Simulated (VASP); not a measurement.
**BP: geometry relaxation (part 2 of 2)**

The same run, continued: BP (Imm2, 4 atoms in the cell); Kohn-Sham DFT of a periodic cell, LDA, VASP PAW LDA potentials, recommended, no spin polarisation (VASP 6.6.1); cutoff 220 eV, 3×2×3 k-mesh, Gaussian smearing of 0.02 eV. The structure was built on a prototype by a generator; it need not be a known phase.

Geometry of the input (Å; fractional positions):
```
3.1958  0.0000  -0.0000
0.0000  4.5196  0.0000
-0.0000  0.0000  3.2154
B  0.0000  0.0000  0.0000
B  0.5000  0.5000  0.5000
P  0.0000  0.2500  0.5000
P  0.5000  0.7500  0.0000
```

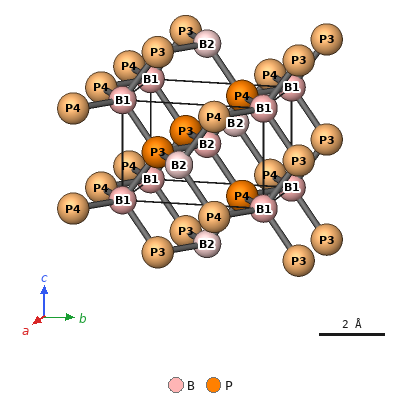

**Figure 1.** The geometry at step 2, counting from 0 (ball-and-stick view of the cell of the calculation, seen slightly off an axis; neighbours outside the cell are drawn fainter; atoms are numbered from 1 in the order of the input).

**Parts of OUTCAR, continued**
```
  FORCE on cell =-STRESS in cart. coord.  units (eV):
  Direction    XX          YY          ZZ          XY          YZ          ZX
  --------------------------------------------------------------------------------------
  -------------------------------------------------------------------------------------
  Total       -1.5913777     -3.7923493     -2.3300231      0.0000000      0.0000000      0.0000000
  in kB      -54.8994029   -130.8285962    -80.3812161      0.0000000      0.0000000      0.0000000
  external PRESSURE =     -88.7030717 kB  Pullay stress =       0.0000000 kB

 VOLUME and BASIS-vectors are now :
 -----------------------------------------------------------------------------
  energy-cutoff  :      220.00
  volume of cell :       46.44
      direct lattice vectors                 reciprocal lattice vectors
     3.195820709  0.000000000  0.000000000     0.312908668  0.000000000  0.000000000
     0.000000000  4.519572990  0.000000000     0.000000000  0.221259841  0.000000000
     0.000000000  0.000000000  3.215410440     0.000000000  0.000000000  0.311002287

 POSITION                                       TOTAL-FORCE (eV/Angst)
 -----------------------------------------------------------------------------------
      0.00000      0.00000      0.00000        -0.000000      0.037984     -0.000000
      1.59791      2.25979      1.60771        -0.000000      0.037984     -0.000000
      0.00000      1.12989      1.60771         0.000000     -0.037984     -0.000000
      1.59791      3.38968      0.00000         0.000000     -0.037984      0.000000
 -----------------------------------------------------------------------------------
    total drift:                                0.000000      0.000016      0.000000

  FREE ENERGIE OF THE ION-ELECTRON SYSTEM (eV)
  ---------------------------------------------------
  free  energy   TOTEN  =       -27.9869068825 eV

  energy  without entropy=      -27.9869068825  energy(sigma->0) =      -27.98690688

--------------------------------------- Ionic step        2  -------------------------------------------

 number of electron      16.0000008 magnetization

------------------------ aborting loop because EDIFF is reached ----------------------------------------

  FORCE on cell =-STRESS in cart. coord.  units (eV):
  Direction    XX          YY          ZZ          XY          YZ          ZX
  --------------------------------------------------------------------------------------
  -------------------------------------------------------------------------------------
  Total       -1.5969211     -3.1075136      1.6218681      0.0000000      0.0000000      0.0000000
  in kB      -56.6835392   -110.3028010     57.5690470      0.0000000      0.0000000      0.0000000
  external PRESSURE =     -36.4724311 kB  Pullay stress =       0.0000000 kB

 VOLUME and BASIS-vectors are now :
 -----------------------------------------------------------------------------
  energy-cutoff  :      220.00
  volume of cell :       45.14
      direct lattice vectors                 reciprocal lattice vectors
     3.195820709  0.000000000  0.000000000     0.312908668  0.000000000  0.000000000
     0.000000000  4.519572990  0.000000000     0.000000000  0.221259841  0.000000000
     0.000000000  0.000000000  3.125052185     0.000000000  0.000000000  0.319994656

 POSITION                                       TOTAL-FORCE (eV/Angst)
 -----------------------------------------------------------------------------------
      3.19582      0.00183      3.12505         0.000000     -0.262224     -0.000000
      1.59791      2.26162      1.56253         0.000000     -0.262224     -0.000000
      0.00000      1.12806      1.56253         0.000000      0.262224      0.000000
      1.59791      3.38785      0.00000         0.000000      0.262224      0.000000
 -----------------------------------------------------------------------------------
    total drift:                                0.000000     -0.000043      0.000001

  FREE ENERGIE OF THE ION-ELECTRON SYSTEM (eV)
  ---------------------------------------------------
  free  energy   TOTEN  =       -27.9972767356 eV

  energy  without entropy=      -27.9972767356  energy(sigma->0) =      -27.99727674

--------------------------------------- Ionic step        3  -------------------------------------------

 number of electron      16.0000010 magnetization

------------------------ aborting loop because EDIFF is reached ----------------------------------------

  FORCE on cell =-STRESS in cart. coord.  units (eV):
  Direction    XX          YY          ZZ          XY          YZ          ZX
  --------------------------------------------------------------------------------------
  -------------------------------------------------------------------------------------
  Total       -1.5915531     -3.3972576     -0.0393868      0.0000000      0.0000000      0.0000000
  in kB      -55.8413928   -119.1965254     -1.3819279      0.0000000      0.0000000      0.0000000
  external PRESSURE =     -58.8066154 kB  Pullay stress =       0.0000000 kB

 VOLUME and BASIS-vectors are now :
 -----------------------------------------------------------------------------
  energy-cutoff  :      220.00
  volume of cell :       45.66
      direct lattice vectors                 reciprocal lattice vectors
     3.195820709  0.000000000  0.000000000     0.312908668  0.000000000  0.000000000
     0.000000000  4.519572990  0.000000000     0.000000000  0.221259841  0.000000000
     0.000000000  0.000000000  3.161517938     0.000000000  0.000000000  0.316303756

 POSITION                                       TOTAL-FORCE (eV/Angst)
 -----------------------------------------------------------------------------------
      0.00000      0.00109      0.00000         0.000000     -0.132080      0.000000
      1.59791      2.26088      1.58076         0.000000     -0.132080      0.000000
      0.00000      1.12880      1.58076        -0.000000      0.132080      0.000000
      1.59791      3.38859      0.00000        -0.000000      0.132080      0.000000
 -----------------------------------------------------------------------------------
    total drift:                                0.000000     -0.000000      0.000000

  FREE ENERGIE OF THE ION-ELECTRON SYSTEM (eV)
  ---------------------------------------------------
  free  energy   TOTEN  =       -28.0069614061 eV

  energy  without entropy=      -28.0069614061  energy(sigma->0) =      -28.00696141

--------------------------------------- Ionic step        4  -------------------------------------------

 number of electron      16.0000011 magnetization

------------------------ aborting loop because EDIFF is reached ----------------------------------------

  FORCE on cell =-STRESS in cart. coord.  units (eV):
  Direction    XX          YY          ZZ          XY          YZ          ZX
  --------------------------------------------------------------------------------------
  -------------------------------------------------------------------------------------
  Total       -1.4166678     -3.3676506      0.0108248      0.0000000      0.0000000      0.0000000
  in kB      -49.7905960   -118.3603756      0.3804519      0.0000000      0.0000000      0.0000000
  external PRESSURE =     -55.9235066 kB  Pullay stress =       0.0000000 kB

 VOLUME and BASIS-vectors are now :
 -----------------------------------------------------------------------------
  energy-cutoff  :      220.00
  volume of cell :       45.59
      direct lattice vectors                 reciprocal lattice vectors
     3.195820709  0.000000000  0.000000000     0.312908668  0.000000000  0.000000000
     0.000000000  4.519572990  0.000000000     0.000000000  0.221259841  0.000000000
     0.000000000  0.000000000  3.156105119     0.000000000  0.000000000  0.316846227

 POSITION                                       TOTAL-FORCE (eV/Angst)
 -----------------------------------------------------------------------------------
      0.00000      4.51489      3.15611         0.000000      0.084776      0.000000
      1.59791      2.25510      1.57805         0.000000      0.084776      0.000000
      3.19582      1.13457      1.57805         0.000000     -0.084776     -0.000000
      1.59791      3.39436      0.00000         0.000000     -0.084776     -0.000000
 -----------------------------------------------------------------------------------
    total drift:                                0.000000      0.000195     -0.000001

  FREE ENERGIE OF THE ION-ELECTRON SYSTEM (eV)
  ---------------------------------------------------
  free  energy   TOTEN  =       -28.0075339304 eV

  energy  without entropy=      -28.0075339304  energy(sigma->0) =      -28.00753393

--------------------------------------- Ionic step        5  -------------------------------------------

 number of electron      16.0000010 magnetization

 Free energy of the ion-electron system (eV)
  ---------------------------------------------------
  ext. energy  EPLUGINS =         0.00000000
  ---------------------------------------------------
  free energy    TOTEN  =       -28.00791630 eV

  energy without entropy =      -28.00791630  energy(sigma->0) =      -28.00791630

 E-fermi :   8.0178     XC(G=0): -11.1783

 val. band max:        7.8667112357   @ k =   0.0000   0.0000   0.0000
 cond. band min:       8.9913313341   @ k =   0.0000   0.0000   0.0000
 fundamental gap:      1.1246200984
 Fermi energy:         8.0177679610

 k-point     1 :       0.0000    0.0000    0.0000
  band No.  band energies     occupation
      1      -7.8878      2.00000
      2      -2.9506      2.00000
      3      -0.9280      2.00000
      4       3.5044      2.00000
      5       3.7137      2.00000
      6       7.7407      2.00000
      7       7.7569      2.00000
      8       7.8667      2.00000
      9       8.9913      0.00000
     10       9.3862      0.00000
     11      11.0742      0.00000
     12      11.1912      0.00000

 k-point     2 :       0.3333    0.0000    0.0000
  band No.  band energies     occupation
      1      -6.5627      2.00000
      2      -3.3895      2.00000
      3      -0.1377      2.00000
      4       1.2152      2.00000
      5       3.3965      2.00000
      6       4.2564      2.00000
      7       4.7833      2.00000
      8       7.0305      2.00000
      9      10.4818      0.00000
     10      12.5281      0.00000
     11      12.6049      0.00000
     12      13.6092      0.00000

 k-point     3 :       0.0000    0.5000    0.0000
  band No.  band energies     occupation
      1      -6.3848      2.00000
      2      -6.3848      2.00000
      3       4.0690      2.00000
      4       4.0690      2.00000
      5       4.9241      2.00000
      6       4.9241      2.00000
      7       5.1095      2.00000
      8       5.1095      2.00000
      9       9.5523      0.00000
     10       9.5523      0.00000
     11      12.6693      0.00000
     12      12.6693      0.00000

 k-point     4 :       0.3333    0.5000    0.0000
  band No.  band energies     occupation
      1      -5.2216      2.00000
      2      -5.2216      2.00000
      3      -0.1410      2.00000
      4      -0.1410      2.00000
      5       5.6994      2.00000
      6       5.6994      2.00000
      7       5.8050      2.00000
      8       5.8050      2.00000
      9      11.7800      0.00000
     10      11.7800      0.00000
     11      12.7327      0.00000
     12      12.7327      0.00000

 k-point     5 :       0.0000    0.0000    0.3333
  band No.  band energies     occupation
      1      -6.5239      2.00000
      2      -3.2705      2.00000
      3      -0.1652      2.00000
      4       1.2346      2.00000
      5       3.4275      2.00000
      6       4.3363      2.00000
      7       4.6208      2.00000
      8       6.9371      2.00000
      9      10.2668      0.00000
     10      12.4158      0.00000
     11      12.4501      0.00000
     12      13.4915      0.00000

 k-point     6 :       0.3333    0.0000    0.3333
  band No.  band energies     occupation
      1      -5.2297      2.00000
      2      -2.6733      2.00000
      3      -0.4876      2.00000
      4       2.1947      2.00000
      5       2.3056      2.00000
      6       2.4154      2.00000
      7       4.1742      2.00000
      8       4.1975      2.00000
      9       9.0363      0.00000
     10      10.9466      0.00000
     11      11.5545      0.00000
     12      12.1463      0.00000

 k-point     7 :       0.0000    0.5000    0.3333
  band No.  band energies     occupation
      1      -5.1729      2.00000
      2      -5.1729      2.00000
      3      -0.0652      2.00000
      4      -0.0652      2.00000
      5       5.6366      2.00000
      6       5.6366      2.00000
      7       5.6644      2.00000
      8       5.6644      2.00000
      9      11.6365      0.00000
     10      11.6365      0.00000
     11      12.7277      0.00000
     12      12.7277      0.00000

 k-point     8 :       0.3333    0.5000    0.3333
  band No.  band energies     occupation
      1      -4.0306      2.00000
      2      -4.0306      2.00000
      3       0.4565      2.00000
      4       0.4565      2.00000
      5       1.7558      2.00000
      6       1.7558      2.00000
      7       4.7346      2.00000
      8       4.7346      2.00000
      9      11.5087      0.00000
     10      11.5087      0.00000
     11      14.3021      0.00000
     12      14.3021      0.00000

------------------------ aborting loop because EDIFF is reached ----------------------------------------

  FORCE on cell =-STRESS in cart. coord.  units (eV):
  Direction    XX          YY          ZZ          XY          YZ          ZX
  --------------------------------------------------------------------------------------
  -------------------------------------------------------------------------------------
  Total       -1.4860097     -3.3788459     -0.0094076      0.0000000      0.0000000      0.0000000
  in kB      -52.1929766   -118.6748842     -0.3304227      0.0000000      0.0000000      0.0000000
  external PRESSURE =     -57.0660945 kB  Pullay stress =       0.0000000 kB

 VOLUME and BASIS-vectors are now :
 -----------------------------------------------------------------------------
  energy-cutoff  :      220.00
  volume of cell :       45.62
      direct lattice vectors                 reciprocal lattice vectors
     3.195820709  0.000000000  0.000000000     0.312908668  0.000000000  0.000000000
     0.000000000  4.519572990  0.000000000     0.000000000  0.221259841  0.000000000
     0.000000000  0.000000000  3.158205147     0.000000000  0.000000000  0.316635542

 POSITION                                       TOTAL-FORCE (eV/Angst)
 -----------------------------------------------------------------------------------
      0.00000      4.51713      0.00000        -0.000000      0.000494     -0.000000
      1.59791      2.25735      1.57910        -0.000000      0.000494     -0.000000
      0.00000      1.13233      1.57910         0.000000     -0.000494      0.000000
      1.59791      3.39212      0.00000         0.000000     -0.000494      0.000000
 -----------------------------------------------------------------------------------
    total drift:                                0.000000      0.000077     -0.000001

  FREE ENERGIE OF THE ION-ELECTRON SYSTEM (eV)
  ---------------------------------------------------
  free  energy   TOTEN  =       -28.0079162963 eV

  energy  without entropy=      -28.0079162963  energy(sigma->0) =      -28.00791630

 reached required accuracy - stopping structural energy minimisation
```

**CONTCAR**
```
BP
   1.00000000000000
     3.1958207093000000    0.0000000000000000    0.0000000000000000
     0.0000000000000000    4.5195729900000003    0.0000000000000000
     0.0000000000000000    0.0000000000000000    3.1582051472826240
  B               P
     2     2
Direct
     0.0000000000000000    0.9994598648622921    0.0000000000000000
     0.5000000000000000    0.4994598648622922    0.5000000000000000
     0.0000000000000000    0.2505401351377079    0.5000000000000000
     0.5000000000000000    0.7505401351377078    0.0000000000000000

  0.00000000E+00  0.00000000E+00  0.00000000E+00
  0.00000000E+00  0.00000000E+00  0.00000000E+00
  0.00000000E+00  0.00000000E+00  0.00000000E+00
  0.00000000E+00  0.00000000E+00  0.00000000E+00
```

**Trajectory as extended XYZ (Å, eV, eV/Å), 5 frames, from step=0 to step=4**
```
4
Lattice="3.1958 0.0000 0.0000 0.0000 4.5196 0.0000 0.0000 0.0000 3.2154" Properties=species:S:1:pos:R:3:forces:R:3 step=0 energy=-27.98691
B     0.0000    0.0000    0.0000    0.0000   0.0380   0.0000
B     1.5979    2.2598    1.6077    0.0000   0.0380   0.0000
P     0.0000    1.1299    1.6077    0.0000  -0.0380   0.0000
P     1.5979    3.3897    0.0000    0.0000  -0.0380   0.0000
4
Lattice="3.1958 0.0000 0.0000 0.0000 4.5196 0.0000 0.0000 0.0000 3.1251" Properties=species:S:1:pos:R:3:forces:R:3 step=1 energy=-27.99728
B     3.1958    0.0018    3.1251    0.0000  -0.2622   0.0000
B     1.5979    2.2616    1.5625    0.0000  -0.2622   0.0000
P     0.0000    1.1281    1.5625    0.0000   0.2622   0.0000
P     1.5979    3.3878    0.0000    0.0000   0.2622   0.0000
4
Lattice="3.1958 0.0000 0.0000 0.0000 4.5196 0.0000 0.0000 0.0000 3.1615" Properties=species:S:1:pos:R:3:forces:R:3 step=2 energy=-28.00696
B     0.0000    0.0011    0.0000    0.0000  -0.1321   0.0000
B     1.5979    2.2609    1.5808    0.0000  -0.1321   0.0000
P     0.0000    1.1288    1.5808    0.0000   0.1321   0.0000
P     1.5979    3.3886    0.0000    0.0000   0.1321   0.0000
4
Lattice="3.1958 0.0000 0.0000 0.0000 4.5196 0.0000 0.0000 0.0000 3.1561" Properties=species:S:1:pos:R:3:forces:R:3 step=3 energy=-28.00753
B     0.0000    4.5149    3.1561    0.0000   0.0848   0.0000
B     1.5979    2.2551    1.5781    0.0000   0.0848   0.0000
P     3.1958    1.1346    1.5781    0.0000  -0.0848   0.0000
P     1.5979    3.3944    0.0000    0.0000  -0.0848   0.0000
4
Lattice="3.1958 0.0000 0.0000 0.0000 4.5196 0.0000 0.0000 0.0000 3.1582" Properties=species:S:1:pos:R:3:forces:R:3 step=4 energy=-28.00792
B     0.0000    4.5171    0.0000    0.0000   0.0005   0.0000
B     1.5979    2.2573    1.5791    0.0000   0.0005   0.0000
P     0.0000    1.1323    1.5791    0.0000  -0.0005   0.0000
P     1.5979    3.3921    0.0000    0.0000  -0.0005   0.0000
```

The LDA cell relaxation behind this (4 atoms in its input) took 2.7 s (wall time) on one MPI rank of Intel Xeon Platinum 8559C (Emerald Rapids). The command was `mpirun -np 1 vasp_std > vasp.out`. The host was shared, so the time is rough.

A closer look at the VASP input:

A setting needs another look in the VASP run above. ENCUT = 220 eV lies below the default cutoff (ENMAX) of the B potential. An incomplete basis shows most in the stress, where it acts as a false pressure (Pulay stress), and so also in a relaxed cell. The usual choice for stresses is about 1.3 times the largest ENMAX.

So the calculation was run again with this line in the INCAR, all else as before:

```
ENCUT = 420
```

|  | first run | second run |
| --- | --- | --- |
| relaxed volume per atom (Å³) | 11.40 | 11.55 |
| relaxed length of the third cell vector (Å) | 3.158 | 3.200 |
| gap on the k mesh (eV) | 1.12 | 1.23 |

With the change the relaxed volume per atom grows by 0.15 Å³ (1.3 %) and the gap rises by 0.11 eV. As far as this setting goes, the second run's values are the better ones. The other settings and the input cell are as before, and weren't tested. The table's cell vectors are those of the input file, which needn't be the axes named or drawn above. Both runs hold part of the cell fixed (LATTICE_CONSTRAINTS).

Both runs used VASP 6.6.1, the later one in a build with local bug fixes that don't change this comparison. The second took 5.3 s on one core of an Intel Xeon 6975P-C, on a shared host.
